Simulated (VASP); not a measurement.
# Run report: MgSnO2, geometry relaxation (part 4 of 4)

MgSnO2 (P1, 8 atoms in the cell); Kohn-Sham DFT of a periodic cell, PBE, VASP PAW PBE potentials, recommended, no spin polarisation (VASP 6.6.1); cutoff 520 eV, 3×5×4 k-mesh, Gaussian smearing of 0.05 eV. The structure was built on a prototype by a generator; it need not be a known phase.

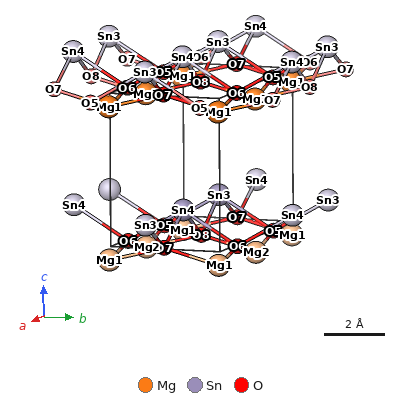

*The geometry at step 10, counting from 0 (ball-and-stick view of the cell of the calculation, seen slightly off an axis; neighbours outside the cell are drawn fainter; atoms are numbered from 1 in the order of the input).*

## Trajectory as extended XYZ (Å, eV, eV/Å), 21 frames, from step=0 to step=20
```
8
Lattice="7.7211 -0.0503 -0.0121 -0.0252 3.8655 -0.0480 -0.0081 -0.0643 5.2875" Properties=species:S:1:pos:R:3:forces:R:3 step=0 energy=-43.14572
Mg    7.6341    3.7435    4.8660    2.2437  -2.7152  -1.1905
Mg    3.9766    0.0177    4.6579   -0.8586  -2.5508   0.0637
Sn    1.8698    1.8205    0.9524    0.7619   0.9844   1.6035
Sn    5.7953    1.9033    1.2223   -0.3703  -0.1406  -2.2724
O     1.9359   -0.0123    0.0018   -0.0623  -1.2800  -0.9361
O     5.8721   -0.0715    5.0600   -2.6249  -0.7831   1.5193
O     7.6630    1.6414    5.2531   -0.1353   3.6166   0.7098
O     3.7836    1.7213    5.2529    1.0458   2.8685   0.5027
8
Lattice="7.9817 -0.0008 0.0067 -0.0002 4.0290 0.0305 0.0047 0.0399 5.2456" Properties=species:S:1:pos:R:3:forces:R:3 step=1 energy=-44.12408
Mg    0.0589    3.9165    4.8578   -0.7809   1.4061  -0.1239
Mg    4.0792    4.0399    4.6635   -0.9273   0.2208   0.9291
Sn    1.9862    1.9812    1.0645    0.5264  -0.1260  -0.1420
Sn    5.9884    2.0386    1.1572   -0.4118  -0.1539  -1.3445
O     2.0022    4.0038    5.2365    0.2673   0.2889  -0.0946
O     5.9519    4.0575    5.1368    1.0989  -0.0836   0.8099
O     7.9363    2.0117    0.0574    0.1992  -1.1181   0.1667
O     3.9850    2.0315    0.0385    0.0281  -0.4342  -0.2007
8
Lattice="7.8966 -0.0170 0.0006 -0.0083 3.9756 0.0049 0.0005 0.0059 5.2593" Properties=species:S:1:pos:R:3:forces:R:3 step=2 energy=-44.26794
Mg    0.0116    3.8758    4.8642   -0.2871   0.5926  -0.2584
Mg    4.0456    0.0126    4.6409   -0.9890  -0.2657   0.8439
Sn    1.9484    1.9291    1.0280    0.5910   0.0157   0.3287
Sn    5.9252    1.9941    1.1785   -0.4147  -0.1541  -1.6671
O     1.9697    3.9332    5.2380    0.1682   0.0107  -0.2901
O     5.9255   -0.0042    5.0910    0.4677  -0.2671   1.0393
O     7.8498    1.9126    0.0277    0.0815  -0.1438   0.1696
O     3.9221    1.9519    0.0149    0.3823   0.2115  -0.1658
8
Lattice="7.8249 0.0047 0.0388 0.0025 3.8942 0.0104 0.0260 0.0132 5.1881" Properties=species:S:1:pos:R:3:forces:R:3 step=3 energy=-44.58122
Mg    0.0467    3.8126    4.7850   -0.1795   0.7534  -0.3773
Mg    3.9845    3.8964    4.6457   -0.3281   0.0964   0.2829
Sn    1.9722    1.9032    1.0510    0.1242  -0.0400   0.5325
Sn    5.8613    1.9631    1.1057   -0.2372  -0.1961  -0.0549
O     1.9948    3.8579    5.1635    0.1442   0.1722  -0.2421
O     5.9036    3.8966    5.1169    0.0167  -0.0417   0.3412
O     7.7868    1.9108    0.0801    0.4286  -0.4552  -0.0842
O     3.9156    1.9498    0.0324    0.0312  -0.2891  -0.3981
8
Lattice="7.8155 0.0076 0.0438 0.0040 3.8835 0.0111 0.0294 0.0141 5.1788" Properties=species:S:1:pos:R:3:forces:R:3 step=4 energy=-44.58629
Mg    0.0513    3.8043    4.7746   -0.1636   0.7791  -0.3950
Mg    3.9776    3.8843    4.6457   -0.2296   0.1748   0.1951
Sn    1.9753    1.8998    1.0540    0.0640  -0.0562   0.5679
Sn    5.8529    1.9590    1.0961   -0.2141  -0.2217   0.1878
O     1.9981    3.8480    5.1537    0.1286   0.1961  -0.2342
O     5.9018    3.8869    5.1196   -0.0342  -0.0015   0.2214
O     7.7785    1.9106    0.0869    0.4780  -0.4980  -0.1114
O     3.9147    1.9495    0.0347   -0.0292  -0.3727  -0.4317
8
Lattice="7.8780 0.0058 0.0591 0.0032 3.8711 -0.0043 0.0397 -0.0065 5.1895" Properties=species:S:1:pos:R:3:forces:R:3 step=5 energy=-44.66071
Mg    0.0528    3.8113    4.7469    0.0435   0.0215  -0.1430
Mg    3.9963    3.8549    4.6646    0.0276  -0.0065   0.1200
Sn    2.0025    1.8879    1.0841   -0.0722   0.0550  -0.0308
Sn    5.8869    1.9354    1.0919   -0.0054  -0.1114   0.1925
O     2.0308    3.8225    5.1380   -0.0559   0.0629   0.0154
O     5.9575    3.8493    5.1483   -0.1367  -0.0528   0.0184
O     7.8632    1.8830    0.0922    0.2747   0.2153   0.0317
O     3.9889    1.9245    5.2032   -0.0756  -0.1840  -0.2042
8
Lattice="7.8842 0.0056 0.0606 0.0031 3.8698 -0.0059 0.0407 -0.0086 5.1905" Properties=species:S:1:pos:R:3:forces:R:3 step=6 energy=-44.66139
Mg    0.0529    3.8120    4.7442    0.0618  -0.0564  -0.1217
Mg    3.9982    3.8519    4.6665    0.0521  -0.0263   0.1105
Sn    2.0052    1.8867    1.0871   -0.0877   0.0625  -0.0919
Sn    5.8903    1.9331    1.0915    0.0145  -0.0985   0.1948
O     2.0341    3.8199    5.1365   -0.0709   0.0531   0.0408
O     5.9631    3.8455    5.1512   -0.1454  -0.0548   0.0004
O     7.8717    1.8802    0.0927    0.2554   0.2840   0.0483
O     3.9934    1.9206    5.2022   -0.0798  -0.1637  -0.1812
8
Lattice="7.8827 -0.0003 0.0605 0.0003 3.8627 -0.0069 0.0406 -0.0100 5.1984" Properties=species:S:1:pos:R:3:forces:R:3 step=7 energy=-44.67346
Mg    0.0522    3.8048    4.7423    0.0186   0.0326  -0.0782
Mg    3.9948    3.8396    4.6794   -0.0210  -0.1052   0.0577
Sn    2.0002    1.8843    1.0870   -0.0466   0.0632  -0.0829
Sn    5.8869    1.9190    1.1007    0.0015  -0.0606   0.0317
O     2.0281    3.8132    5.1436   -0.0335   0.0255   0.0461
O     5.9520    3.8296    5.1601    0.0244  -0.0391   0.0312
O     0.0004    1.8826    0.0336    0.0754   0.1147   0.0591
O     3.9877    1.9038    5.1988   -0.0189  -0.0310  -0.0649
8
Lattice="7.8819 -0.0032 0.0604 -0.0011 3.8592 -0.0075 0.0405 -0.0107 5.2023" Properties=species:S:1:pos:R:3:forces:R:3 step=8 energy=-44.67520
Mg    0.0518    3.8012    4.7414   -0.0028   0.0763  -0.0591
Mg    3.9931    3.8335    4.6858   -0.0600  -0.1482   0.0308
Sn    1.9977    1.8831    1.0869   -0.0245   0.0632  -0.0789
Sn    5.8852    1.9121    1.1052   -0.0003  -0.0439  -0.0393
O     2.0251    3.8099    5.1472   -0.0150   0.0185   0.0485
O     5.9465    3.8218    5.1644    0.1085  -0.0279   0.0490
O     0.0068    1.8865    0.0344   -0.0146   0.0287   0.0620
O     3.9849    1.8955    5.1971    0.0087   0.0333  -0.0131
8
Lattice="7.8646 -0.0016 0.0632 -0.0004 3.8598 -0.0064 0.0422 -0.0092 5.2029" Properties=species:S:1:pos:R:3:forces:R:3 step=9 energy=-44.67851
Mg    0.0544    3.8074    4.7381    0.0078   0.0656  -0.0509
Mg    3.9837    3.8283    4.6920   -0.0035  -0.0453  -0.0035
Sn    1.9920    1.8881    1.0839   -0.0281   0.0409   0.0235
Sn    5.8729    1.9102    1.1078   -0.0001  -0.0355   0.0073
O     2.0218    3.8141    5.1522   -0.0091   0.0168   0.0172
O     5.9400    3.8229    5.1712    0.0424  -0.0088   0.0308
O     0.0098    1.8910    0.0386   -0.0314   0.0048   0.0060
O     3.9779    1.8977    5.1965    0.0220  -0.0385  -0.0305
8
Lattice="7.8579 -0.0009 0.0642 -0.0001 3.8600 -0.0060 0.0429 -0.0087 5.2032" Properties=species:S:1:pos:R:3:forces:R:3 step=10 energy=-44.67893
Mg    0.0555    3.8098    4.7369    0.0109   0.0619  -0.0464
Mg    3.9800    3.8262    4.6944    0.0170  -0.0048  -0.0173
Sn    1.9898    1.8900    1.0827   -0.0292   0.0330   0.0603
Sn    5.8681    1.9095    1.1088    0.0027  -0.0353   0.0196
O     2.0206    3.8157    5.1541   -0.0097   0.0187   0.0093
O     5.9374    3.8234    5.1739    0.0211  -0.0013   0.0230
O     0.0109    1.8928    0.0403   -0.0399  -0.0028  -0.0108
O     3.9752    1.8986    5.1962    0.0270  -0.0693  -0.0379
8
Lattice="7.8588 0.0004 0.0671 0.0006 3.8702 -0.0063 0.0447 -0.0092 5.2099" Properties=species:S:1:pos:R:3:forces:R:3 step=11 energy=-44.68052
Mg    0.0586    3.8251    4.7374    0.0049   0.0077   0.0114
Mg    3.9821    3.8320    4.7023    0.0435   0.0116   0.0204
Sn    1.9881    1.8992    1.0857   -0.0123   0.0249  -0.0141
Sn    5.8695    1.9115    1.1132   -0.0008  -0.0197  -0.0344
O     2.0220    3.8276    5.1630   -0.0024   0.0055   0.0284
O     5.9439    3.8327    5.1852   -0.0184  -0.0058   0.0373
O     0.0104    1.8998    0.0416   -0.0238   0.0225  -0.0296
O     3.9792    1.8997    5.2003    0.0094  -0.0467  -0.0195
8
Lattice="7.8589 0.0006 0.0675 0.0007 3.8719 -0.0064 0.0450 -0.0092 5.2110" Properties=species:S:1:pos:R:3:forces:R:3 step=12 energy=-44.68052
Mg    0.0591    3.8276    4.7375    0.0036  -0.0007   0.0199
Mg    3.9825    3.8330    4.7036    0.0483   0.0150   0.0245
Sn    1.9878    1.9007    1.0862   -0.0108   0.0255  -0.0183
Sn    5.8697    1.9118    1.1139   -0.0027  -0.0209  -0.0374
O     2.0222    3.8295    5.1645   -0.0005   0.0042   0.0275
O     5.9450    3.8343    5.1871   -0.0239  -0.0063   0.0372
O     0.0104    1.9010    0.0418   -0.0208   0.0266  -0.0346
O     3.9798    1.8999    5.2010    0.0069  -0.0433  -0.0188
8
Lattice="7.8477 0.0006 0.0712 0.0007 3.8735 -0.0070 0.0473 -0.0101 5.2149" Properties=species:S:1:pos:R:3:forces:R:3 step=13 energy=-44.68133
Mg    0.0620    3.8325    4.7377   -0.0063  -0.0231   0.0257
Mg    3.9812    3.8314    4.7102    0.0316  -0.0109   0.0105
Sn    1.9828    1.9056    1.0872    0.0031   0.0101  -0.0092
Sn    5.8617    1.9084    1.1156   -0.0115   0.0056  -0.0037
O     2.0207    3.8319    5.1715    0.0137  -0.0078   0.0212
O     5.9398    3.8338    5.1972   -0.0211  -0.0104   0.0247
O     0.0086    1.9048    0.0405   -0.0006   0.0191  -0.0577
O     3.9778    1.8944    5.2025   -0.0089   0.0175  -0.0115
8
Lattice="7.8448 0.0006 0.0721 0.0007 3.8739 -0.0072 0.0479 -0.0103 5.2159" Properties=species:S:1:pos:R:3:forces:R:3 step=14 energy=-44.68139
Mg    0.0627    3.8338    4.7378   -0.0094  -0.0294   0.0263
Mg    3.9809    3.8310    4.7119    0.0264  -0.0169   0.0061
Sn    1.9816    1.9069    1.0875    0.0085   0.0033  -0.0054
Sn    5.8596    1.9075    1.1161   -0.0105   0.0124   0.0058
O     2.0203    3.8325    5.1734    0.0166  -0.0095   0.0201
O     5.9385    3.8336    5.1998   -0.0217  -0.0106   0.0209
O     0.0081    1.9058    0.0401    0.0039   0.0182  -0.0633
O     3.9773    1.8930    5.2029   -0.0138   0.0325  -0.0105
8
Lattice="7.8395 -0.0008 0.0765 0.0000 3.8712 -0.0070 0.0508 -0.0101 5.2168" Properties=species:S:1:pos:R:3:forces:R:3 step=15 energy=-44.68189
Mg    0.0642    3.8302    4.7399    0.0066   0.0013   0.0067
Mg    3.9822    3.8264    4.7158    0.0052   0.0137  -0.0109
Sn    1.9805    1.9062    1.0885   -0.0092  -0.0082   0.0061
Sn    5.8553    1.9052    1.1197   -0.0030   0.0039   0.0104
O     2.0220    3.8294    5.1773    0.0095   0.0030   0.0128
O     5.9355    3.8293    5.2063   -0.0064   0.0015   0.0174
O     0.0077    1.9061    0.0362   -0.0012  -0.0165  -0.0416
O     3.9766    1.8922    5.2047   -0.0016   0.0013  -0.0008
8
Lattice="7.8390 -0.0009 0.0769 -0.0000 3.8710 -0.0070 0.0510 -0.0101 5.2169" Properties=species:S:1:pos:R:3:forces:R:3 step=16 energy=-44.68190
Mg    0.0644    3.8299    4.7401    0.0077   0.0040   0.0046
Mg    3.9823    3.8260    4.7161    0.0035   0.0160  -0.0129
Sn    1.9804    1.9062    1.0886   -0.0103  -0.0078   0.0074
Sn    5.8549    1.9050    1.1201   -0.0014   0.0034   0.0120
O     2.0222    3.8292    5.1777    0.0090   0.0039   0.0119
O     5.9353    3.8289    5.2068   -0.0041   0.0024   0.0169
O     0.0077    1.9061    0.0359   -0.0026  -0.0198  -0.0406
O     3.9765    1.8921    5.2049   -0.0018  -0.0021   0.0007
8
Lattice="7.8381 -0.0011 0.0776 -0.0002 3.8705 -0.0070 0.0515 -0.0101 5.2170" Properties=species:S:1:pos:R:3:forces:R:3 step=17 energy=-44.68191
Mg    0.0646    3.8293    4.7405    0.0104   0.0096   0.0017
Mg    3.9825    3.8252    4.7168   -0.0001   0.0213  -0.0154
Sn    1.9803    1.9061    1.0887   -0.0122  -0.0123   0.0098
Sn    5.8542    1.9046    1.1207    0.0000   0.0032   0.0125
O     2.0225    3.8286    5.1784    0.0081   0.0055   0.0128
O     5.9348    3.8281    5.2079   -0.0009   0.0038   0.0171
O     0.0076    1.9062    0.0352   -0.0044  -0.0246  -0.0400
O     3.9764    1.8920    5.2052   -0.0009  -0.0064   0.0015
8
Lattice="7.8393 -0.0014 0.0823 -0.0003 3.8719 -0.0075 0.0546 -0.0108 5.2194" Properties=species:S:1:pos:R:3:forces:R:3 step=18 energy=-44.68222
Mg    0.0674    3.8298    4.7428    0.0193   0.0118   0.0041
Mg    3.9869    3.8256    4.7207   -0.0075   0.0241  -0.0045
Sn    1.9808    1.9068    1.0902   -0.0102  -0.0040  -0.0099
Sn    5.8552    1.9051    1.1248   -0.0067  -0.0001  -0.0125
O     2.0264    3.8293    5.1828   -0.0042   0.0061   0.0145
O     5.9379    3.8283    5.2149    0.0058   0.0063   0.0206
O     0.0073    1.9071    0.0313   -0.0045  -0.0306  -0.0211
O     3.9796    1.8922    5.2089    0.0081  -0.0135   0.0088
8
Lattice="7.8405 -0.0017 0.0874 -0.0004 3.8736 -0.0081 0.0580 -0.0116 5.2220" Properties=species:S:1:pos:R:3:forces:R:3 step=19 energy=-44.68238
Mg    0.0704    3.8303    4.7454    0.0294   0.0153   0.0053
Mg    3.9917    3.8262    4.7250   -0.0151   0.0277   0.0064
Sn    1.9813    1.9075    1.0919   -0.0163  -0.0041  -0.0296
Sn    5.8564    1.9056    1.1294   -0.0122   0.0015  -0.0370
O     2.0308    3.8300    5.1877   -0.0119   0.0069   0.0150
O     5.9413    3.8284    5.2227    0.0149   0.0121   0.0248
O     0.0071    1.9081    0.0270   -0.0059  -0.0386  -0.0012
O     3.9831    1.8924    5.2130    0.0170  -0.0208   0.0163
8
Lattice="7.8383 -0.0007 0.0917 0.0000 3.8766 -0.0095 0.0608 -0.0134 5.2231" Properties=species:S:1:pos:R:3:forces:R:3 step=20 energy=-44.68278
Mg    0.0747    3.8321    4.7458    0.0214  -0.0099  -0.0007
Mg    3.9938    3.8290    4.7270   -0.0040   0.0022   0.0090
Sn    1.9807    1.9089    1.0914   -0.0252   0.0067  -0.0092
Sn    5.8547    1.9076    1.1310   -0.0127   0.0088  -0.0109
O     2.0335    3.8318    5.1901   -0.0044  -0.0014   0.0098
O     5.9430    3.8306    5.2279    0.0136   0.0023   0.0127
O     0.0070    1.9082    0.0239    0.0002  -0.0102  -0.0085
O     3.9854    1.8921    5.2157    0.0111   0.0015  -0.0022
```

The run was set up as follows.

## INCAR
```
SYSTEM = MgSnO2
  PREC = Normal
  ENCUT = 520
  EDIFF = 1E-5
  ISMEAR = 0
  SIGMA = 0.05
  LREAL = Auto
  LASPH = .True.
  NELM = 80
  ALGO = Fast
  ISIF = 3
  LWAVE = .False.
  LCHARG = .False.
  GGA = PE
  IBRION = 2
  NSW = 110
  EDIFFG = -0.03
  ISYM = 0
  KPAR = 4
```

## KPOINTS
```
regular mesh
0
Gamma
  3 5 4
  0 0 0
```

## POSCAR
```
MgSnO2
1.0
    7.7210591000     -0.0503052800     -0.0120758400
   -0.0251526400      3.8655178000     -0.0480312100
   -0.0080853600     -0.0643184600      5.2875394200
Mg Sn O
2 2 4
Direct
    0.9929619800      0.9968531100      0.9315973300
    0.5160397300      0.0259869500      0.8823305200
    0.2439178000      0.4772103300      0.1850158500
    0.7524810800      0.5061127100      0.2374782800
    0.2507367900      0.0000926500      0.0009098800
    0.7615592900      0.0073568700      0.9587692600
    0.9950038500      0.4542034800      0.9998784300
    0.4926103400      0.4683296700      0.9988347100
```

Run as:
```bash
cat potpaw_PBE.64/Mg/POTCAR potpaw_PBE.64/Sn_d/POTCAR potpaw_PBE.64/O/POTCAR > POTCAR
mpirun -np 4 vasp_std > vasp.out
```

## Results in brief

| quantity | value |
| --- | --- |
| outcome | converged |
| space group (tolerance 0.01 Å) | P1 (1) |
| electrons treated | 56 |
| free energy | −44.6828 eV |
| gap on the k-point mesh | 1.70 eV |
| pressure | −0.06 GPa |
| final volume | 158.69 Å³ |
| largest force (length of the vector) at the end | 0.028 eV/Å |
| final cell | a = 7.839 Å, b = 3.877 Å, c = 5.224 Å, α = 90.29°, β = 88.66°, γ = 90.01° |
| hardware | 4 threads of AMD EPYC (Zen 3), 1656 GiB of memory available, shared host |
| wall time | 6.1 min (CPU time 24 min) |
| peak memory | 0.24 GiB |

A closer look at the VASP input:

The output of the VASP run above holds a warning:

```
You have a (more or less) 'small supercell' and for smaller cells
it is recommended to use the reciprocal-space projection scheme!
The real-space optimization is not efficient for small cells and it
is also less accurate ...
Therefore, set LREAL=.FALSE. in the INCAR file.
```

LREAL = Auto evaluates the projectors on a real-space grid. That approximation is meant to save time in large cells, and LREAL = .FALSE. avoids its error.

So the calculation was run again with this line in the INCAR, all else as before:

```
LREAL = .FALSE.
```

The warning no longer appears.

|  | first run | second run |
| --- | --- | --- |
| energy per atom, σ → 0 (eV) | -5.5853 | -5.6602 |
| relaxed volume per atom (Å³) | 19.84 | 17.39 |
| gap on the k mesh (eV) | 1.70 | 1.87 |

The two relaxations end in noticeably different cells, so the difference may come largely from reaching another minimum, and not from the setting alone. The second run's values belong to that other cell.

Both runs used VASP 6.6.1, the later one in a build with local bug fixes that don't change this comparison. The second took 68 min on one core of an Intel Xeon Platinum 8259CL, on a shared host.
